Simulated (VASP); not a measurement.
## GaSb: geometry relaxation (part 3 of 3)

GaSb (F-43m, 2 atoms in the cell); Kohn-Sham DFT of a periodic cell, PBEsol, VASP PAW PBE potentials, recommended, no spin polarisation (VASP 6.6.1); cutoff 200 eV, 9×9×9 k-mesh, Gaussian smearing of 0.02 eV. The structure derives from a Materials Project entry.

Geometry of the input (Å; fractional positions):
```
0.0000  3.0686  3.0686
3.0686  0.0000  3.0686
3.0686  3.0686  0.0000
Ga 0.0000  0.0000  0.0000
Sb 0.7500  0.7500  0.7500
```

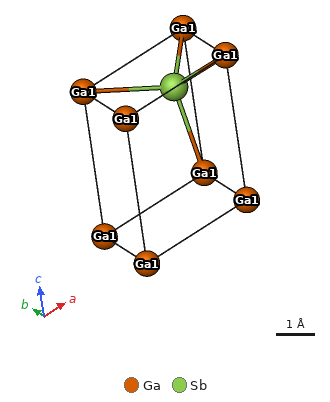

The geometry at step 3, counting from 0 (ball-and-stick view of the cell of the calculation, seen slightly off an axis; atoms are numbered from 1 in the order of the input).

Parts of OUTCAR, continued:
```
  FORCE on cell =-STRESS in cart. coord.  units (eV):
  Direction    XX          YY          ZZ          XY          YZ          ZX
  --------------------------------------------------------------------------------------
  -------------------------------------------------------------------------------------
  Total       -0.7954043     -0.7954043     -0.7954043      0.0000000      0.0000000      0.0000000
  in kB      -25.3510912    -25.3510912    -25.3510912      0.0000000      0.0000000      0.0000000
  external PRESSURE =     -25.3510912 kB  Pullay stress =       0.0000000 kB

 VOLUME and BASIS-vectors are now :
 -----------------------------------------------------------------------------
  energy-cutoff  :      200.00
  volume of cell :       50.27
      direct lattice vectors                 reciprocal lattice vectors
    -0.000000000  2.929255783  2.929255783    -0.170691820  0.170691820  0.170691820
     2.929255783 -0.000000000  2.929255783     0.170691820 -0.170691820  0.170691820
     2.929255783  2.929255783 -0.000000000     0.170691820  0.170691820 -0.170691820

 POSITION                                       TOTAL-FORCE (eV/Angst)
 -----------------------------------------------------------------------------------
      0.00000     -0.00000      0.00000        -0.000000     -0.000000     -0.000000
      4.39388      4.39388      4.39388         0.000000      0.000000      0.000000
 -----------------------------------------------------------------------------------
    total drift:                                0.000004      0.000004      0.000004

  FREE ENERGIE OF THE ION-ELECTRON SYSTEM (eV)
  ---------------------------------------------------
  free  energy   TOTEN  =        -8.3322564530 eV

  energy  without entropy=       -8.3322564530  energy(sigma->0) =       -8.33225645

--------------------------------------- Ionic step        4  -------------------------------------------

 number of electron      18.0000126 magnetization

------------------------ aborting loop because EDIFF is reached ----------------------------------------

  FORCE on cell =-STRESS in cart. coord.  units (eV):
  Direction    XX          YY          ZZ          XY          YZ          ZX
  --------------------------------------------------------------------------------------
  -------------------------------------------------------------------------------------
  Total       -0.1695499     -0.1695499     -0.1695499      0.0000000      0.0000000     -0.0000000
  in kB       -5.4774436     -5.4774436     -5.4774436      0.0000000      0.0000000     -0.0000000
  external PRESSURE =      -5.4774436 kB  Pullay stress =       0.0000000 kB

 VOLUME and BASIS-vectors are now :
 -----------------------------------------------------------------------------
  energy-cutoff  :      200.00
  volume of cell :       49.59
      direct lattice vectors                 reciprocal lattice vectors
    -0.000000000  2.916084198  2.916084198    -0.171462813  0.171462813  0.171462813
     2.916084198 -0.000000000  2.916084198     0.171462813 -0.171462813  0.171462813
     2.916084198  2.916084198 -0.000000000     0.171462813  0.171462813 -0.171462813

 POSITION                                       TOTAL-FORCE (eV/Angst)
 -----------------------------------------------------------------------------------
      2.91608      5.83217      2.91608         0.000000      0.000000      0.000000
      4.37413      4.37413      4.37413        -0.000000     -0.000000     -0.000000
 -----------------------------------------------------------------------------------
    total drift:                               -0.000000     -0.000000      0.000001

  FREE ENERGIE OF THE ION-ELECTRON SYSTEM (eV)
  ---------------------------------------------------
  free  energy   TOTEN  =        -8.3390743614 eV

  energy  without entropy=       -8.3390743614  energy(sigma->0) =       -8.33907436

--------------------------------------- Ionic step        5  -------------------------------------------

 number of electron      18.0000125 magnetization

------------------------ aborting loop because EDIFF is reached ----------------------------------------

  FORCE on cell =-STRESS in cart. coord.  units (eV):
  Direction    XX          YY          ZZ          XY          YZ          ZX
  --------------------------------------------------------------------------------------
  -------------------------------------------------------------------------------------
  Total        0.0321216      0.0321216      0.0321216      0.0000000      0.0000000      0.0000000
  in kB        1.0415092      1.0415092      1.0415092      0.0000000      0.0000000      0.0000000
  external PRESSURE =       1.0415092 kB  Pullay stress =       0.0000000 kB

 VOLUME and BASIS-vectors are now :
 -----------------------------------------------------------------------------
  energy-cutoff  :      200.00
  volume of cell :       49.41
      direct lattice vectors                 reciprocal lattice vectors
    -0.000000000  2.912537569  2.912537569    -0.171671605  0.171671605  0.171671605
     2.912537569 -0.000000000  2.912537569     0.171671605 -0.171671605  0.171671605
     2.912537569  2.912537569 -0.000000000     0.171671605  0.171671605 -0.171671605

 POSITION                                       TOTAL-FORCE (eV/Angst)
 -----------------------------------------------------------------------------------
      0.00000     -0.00000      0.00000         0.000000      0.000000     -0.000000
      4.36881      4.36881      4.36881        -0.000000     -0.000000      0.000000
 -----------------------------------------------------------------------------------
    total drift:                                0.000003      0.000003      0.000005

  FREE ENERGIE OF THE ION-ELECTRON SYSTEM (eV)
  ---------------------------------------------------
  free  energy   TOTEN  =        -8.3394112015 eV

  energy  without entropy=       -8.3394112015  energy(sigma->0) =       -8.33941120

--------------------------------------- Ionic step        6  -------------------------------------------

 number of electron      18.0000126 magnetization

------------------------ aborting loop because EDIFF is reached ----------------------------------------

  FORCE on cell =-STRESS in cart. coord.  units (eV):
  Direction    XX          YY          ZZ          XY          YZ          ZX
  --------------------------------------------------------------------------------------
  -------------------------------------------------------------------------------------
  Total       -0.1004135     -0.1004135     -0.1004135      0.0000000      0.0000000     -0.0000000
  in kB       -3.2493700     -3.2493700     -3.2493700      0.0000000      0.0000000     -0.0000000
  external PRESSURE =      -3.2493700 kB  Pullay stress =       0.0000000 kB

 VOLUME and BASIS-vectors are now :
 -----------------------------------------------------------------------------
  energy-cutoff  :      200.00
  volume of cell :       49.51
      direct lattice vectors                 reciprocal lattice vectors
     0.000000000  2.914458030  2.914458030    -0.171558484  0.171558484  0.171558484
     2.914458030  0.000000000  2.914458030     0.171558484 -0.171558484  0.171558484
     2.914458030  2.914458030  0.000000000     0.171558484  0.171558484 -0.171558484

 POSITION                                       TOTAL-FORCE (eV/Angst)
 -----------------------------------------------------------------------------------
      0.00000      2.91446      2.91446        -0.000000     -0.000000     -0.000000
      4.37169      4.37169      4.37169         0.000000      0.000000      0.000000
 -----------------------------------------------------------------------------------
    total drift:                                0.000003      0.000003      0.000005

  FREE ENERGIE OF THE ION-ELECTRON SYSTEM (eV)
  ---------------------------------------------------
  free  energy   TOTEN  =        -8.3393074938 eV

  energy  without entropy=       -8.3393074938  energy(sigma->0) =       -8.33930749

--------------------------------------- Ionic step        7  -------------------------------------------

 number of electron      18.0000125 magnetization

 Free energy of the ion-electron system (eV)
  ---------------------------------------------------
  ext. energy  EPLUGINS =         0.00000000
  ---------------------------------------------------
  free energy    TOTEN  =        -8.33940788 eV

  energy without entropy =       -8.33940788  energy(sigma->0) =       -8.33940788

 E-fermi :   6.5052     XC(G=0):  -9.9190

 val. band max:        6.3540087710   @ k =   0.0000   0.0000   0.0000
 cond. band min:       6.9160461015   @ k =   0.4444   0.4444   0.0000
 fundamental gap:      0.5620373305
 Fermi energy:         6.5052242534

 k-point     1 :       0.0000    0.0000    0.0000
  band No.  band energies     occupation
      1      -9.2094      2.00000
      2      -9.2094      2.00000
      3      -9.2094      2.00000
      4      -9.1197      2.00000
      5      -9.1197      2.00000
      6      -6.2735      2.00000
      7       6.3540      2.00000
      8       6.3540      2.00000
      9       6.3540      2.00000
     10       7.4403      0.00000
     11       9.0527      0.00000
     12       9.0527      0.00000
     13       9.0527      0.00000

 k-point     2 :       0.1111    0.0000    0.0000
  band No.  band energies     occupation
      1      -9.2259      2.00000
      2      -9.2229      2.00000
      3      -9.2229      2.00000
      4      -9.1537      2.00000
      5      -9.1537      2.00000
      6      -6.1224      2.00000
      7       4.6335      2.00000
      8       6.0840      2.00000
      9       6.0840      2.00000
     10       7.9315      0.00000
     11       9.4035      0.00000
     12       9.4036      0.00000
     13       9.8784      0.00000

 k-point     3 :       0.2222    0.0000    0.0000
  band No.  band energies     occupation
      1      -9.2378      2.00000
      2      -9.2162      2.00000
      3      -9.2162      2.00000
      4      -9.1570      2.00000
      5      -9.1570      2.00000
      6      -5.6830      2.00000
      7       2.4831      2.00000
      8       5.5907      2.00000
      9       5.5907      2.00000
     10       7.5797      0.00000
     11       9.9595      0.00000
     12       9.9595      0.00000
     13      11.7006      0.00000

 k-point     4 :       0.3333    0.0000    0.0000
  band No.  band energies     occupation
      1      -9.2478      2.00000
      2      -9.2034      2.00000
      3      -9.2034      2.00000
      4      -9.1575      2.00000
      5      -9.1575      2.00000
      6      -5.0169      2.00000
      7       0.6087      2.00000
      8       5.1839      2.00000
      9       5.1839      2.00000
     10       7.2335      0.00000
     11      10.1249      0.00000
     12      10.1249      0.00000
     13      12.8594      0.00000

 k-point     5 :       0.4444    0.0000    0.0000
  band No.  band energies     occupation
      1      -9.2769      2.00000
      2      -9.2085      2.00000
      3      -9.2085      2.00000
      4      -9.1686      2.00000
      5      -9.1686      2.00000
      6      -4.3604      2.00000
      7      -0.6661      2.00000
      8       4.9661      2.00000
      9       4.9661      2.00000
     10       7.0517      0.00000
     11      10.0560      0.00000
     12      10.0560      0.00000
     13      12.5667      0.00000

 [... the levels of 18 k-points are left out ...]

 k-point    24 :       0.4444    0.4444    0.0000
  band No.  band energies     occupation
      1      -9.2922      2.00000
      2      -9.2056      2.00000
      3      -9.2056      2.00000
      4      -9.1728      2.00000
      5      -9.1644      2.00000
      6      -3.4487      2.00000
      7      -0.8881      2.00000
      8       3.2618      2.00000
      9       3.2618      2.00000
     10       6.9160      0.00000
     11       7.3835      0.00000
     12      15.5613      0.00000
     13      15.5613      0.00000

 [... further k-points ...]

------------------------ aborting loop because EDIFF is reached ----------------------------------------

  FORCE on cell =-STRESS in cart. coord.  units (eV):
  Direction    XX          YY          ZZ          XY          YZ          ZX
  --------------------------------------------------------------------------------------
  -------------------------------------------------------------------------------------
  Total       -0.0011477     -0.0011477     -0.0011477     -0.0000000     -0.0000000      0.0000000
  in kB       -0.0372033     -0.0372033     -0.0372033     -0.0000000     -0.0000000      0.0000000
  external PRESSURE =      -0.0372033 kB  Pullay stress =       0.0000000 kB

 VOLUME and BASIS-vectors are now :
 -----------------------------------------------------------------------------
  energy-cutoff  :      200.00
  volume of cell :       49.43
      direct lattice vectors                 reciprocal lattice vectors
    -0.000000000  2.912809708  2.912809708    -0.171655566  0.171655566  0.171655566
     2.912809708 -0.000000000  2.912809708     0.171655566 -0.171655566  0.171655566
     2.912809708  2.912809708  0.000000000     0.171655566  0.171655566 -0.171655566

 POSITION                                       TOTAL-FORCE (eV/Angst)
 -----------------------------------------------------------------------------------
      0.00000      0.00000      0.00000        -0.000000     -0.000000     -0.000000
      4.36921      4.36921      4.36921         0.000000      0.000000      0.000000
 -----------------------------------------------------------------------------------
    total drift:                                0.000003      0.000003      0.000005

  FREE ENERGIE OF THE ION-ELECTRON SYSTEM (eV)
  ---------------------------------------------------
  free  energy   TOTEN  =        -8.3394078756 eV

  energy  without entropy=       -8.3394078756  energy(sigma->0) =       -8.33940788

 reached required accuracy - stopping structural energy minimisation
```

CONTCAR:
```
GaSb
   1.00000000000000
    -0.0000000000000000    2.9128097083926061    2.9128097083926061
     2.9128097083926061   -0.0000000000000000    2.9128097083926061
     2.9128097083926061    2.9128097083926061    0.0000000000000000
  Ga              Sb
     1     1
Direct
     0.0000000000000000    0.0000000000000000    0.0000000000000000
     0.7500000000000000    0.7500000000000000    0.7500000000000000

  0.00000000E+00  0.00000000E+00  0.00000000E+00
  0.00000000E+00  0.00000000E+00  0.00000000E+00
```

Trajectory as extended XYZ (Å, eV, eV/Å), 7 frames, from step=0 to step=6:
```
2
Lattice="0.0000 3.0686 3.0686 3.0686 0.0000 3.0686 3.0686 3.0686 0.0000" Properties=species:S:1:pos:R:3:forces:R:3 step=0 energy=-7.71689
Ga    0.0000    0.0000    0.0000    0.0000   0.0000   0.0000
Sb    4.6029    4.6029    4.6029    0.0000   0.0000   0.0000
2
Lattice="-0.0000 2.4567 2.4567 2.4567 -0.0000 2.4567 2.4567 2.4567 -0.0000" Properties=species:S:1:pos:R:3:forces:R:3 step=1 energy=-1.85465
Ga    2.4567    4.9134    2.4567    0.0000   0.0000   0.0000
Sb    3.6851    3.6851    3.6851    0.0000   0.0000   0.0000
2
Lattice="-0.0000 2.9293 2.9293 2.9293 -0.0000 2.9293 2.9293 2.9293 -0.0000" Properties=species:S:1:pos:R:3:forces:R:3 step=2 energy=-8.33226
Ga    0.0000    0.0000    0.0000    0.0000   0.0000   0.0000
Sb    4.3939    4.3939    4.3939    0.0000   0.0000   0.0000
2
Lattice="-0.0000 2.9161 2.9161 2.9161 -0.0000 2.9161 2.9161 2.9161 -0.0000" Properties=species:S:1:pos:R:3:forces:R:3 step=3 energy=-8.33907
Ga    2.9161    5.8322    2.9161    0.0000   0.0000   0.0000
Sb    4.3741    4.3741    4.3741    0.0000   0.0000   0.0000
2
Lattice="-0.0000 2.9125 2.9125 2.9125 -0.0000 2.9125 2.9125 2.9125 -0.0000" Properties=species:S:1:pos:R:3:forces:R:3 step=4 energy=-8.33941
Ga    0.0000    0.0000    0.0000    0.0000   0.0000   0.0000
Sb    4.3688    4.3688    4.3688    0.0000   0.0000   0.0000
2
Lattice="0.0000 2.9145 2.9145 2.9145 0.0000 2.9145 2.9145 2.9145 0.0000" Properties=species:S:1:pos:R:3:forces:R:3 step=5 energy=-8.33931
Ga    0.0000    2.9145    2.9145    0.0000   0.0000   0.0000
Sb    4.3717    4.3717    4.3717    0.0000   0.0000   0.0000
2
Lattice="-0.0000 2.9128 2.9128 2.9128 -0.0000 2.9128 2.9128 2.9128 0.0000" Properties=species:S:1:pos:R:3:forces:R:3 step=6 energy=-8.33941
Ga    0.0000    0.0000    0.0000    0.0000   0.0000   0.0000
Sb    4.3692    4.3692    4.3692    0.0000   0.0000   0.0000
```

Key numbers:

| quantity | value |
| --- | --- |
| outcome | converged |
| space group (tolerance 0.01 Å) | F-43m (216) |
| electrons treated | 18 |
| free energy | −8.3394 eV |
| gap on the k-point mesh | 0.56 eV |
| pressure | 0.00 GPa |
| final volume | 49.43 Å³ |
| largest force (length of the vector) at the end | under 0.001 eV/Å |
| final cell | a = 4.119 Å, b = 4.119 Å, c = 4.119 Å, α = 60.00°, β = 60.00°, γ = 60.00° |
| wall time | 30 s |
| peak memory | 0.13 GiB |

Notes:

The volume changed by more than 5 % on the plane waves of the start, so the result carries a basis error; a second relaxation from the end is advised.

Hardware: one MPI rank of Intel Xeon Platinum 8488C (Sapphire Rapids). The host was shared with other jobs.

Checking the settings:

There is a fault in the input of the VASP run above. ENCUT = 200 eV lies below the default cutoff (ENMAX) of the Ga_d potential. An incomplete basis shows most in the stress, where it acts as a false pressure (Pulay stress), and so also in a relaxed cell. The usual choice for stresses is about 1.3 times the largest ENMAX.

The run was repeated with this line in the INCAR, and nothing else changed:

```
ENCUT = 380
```

|  | first run | second run |
| --- | --- | --- |
| relaxed volume per atom (Å³) | 24.71 | 28.48 |
| relaxed length of the first cell vector (Å) | 4.119 | 4.319 |

With the change the relaxed volume per atom grows by 3.77 Å³ (15 %). As far as this setting goes, the second run's values are the better ones. The other settings and the input cell are as before, and weren't tested.

Both runs used VASP 6.6.1, the later one in a build with local bug fixes that don't change this comparison. The second took 27 s on one core of an Intel Xeon Platinum 8375C, on a shared host.

The run was launched with:

```sh
cat potpaw_PBE.64/Ga_d/POTCAR potpaw_PBE.64/Sb/POTCAR > POTCAR
mpirun -np 1 vasp_std > vasp.out
```
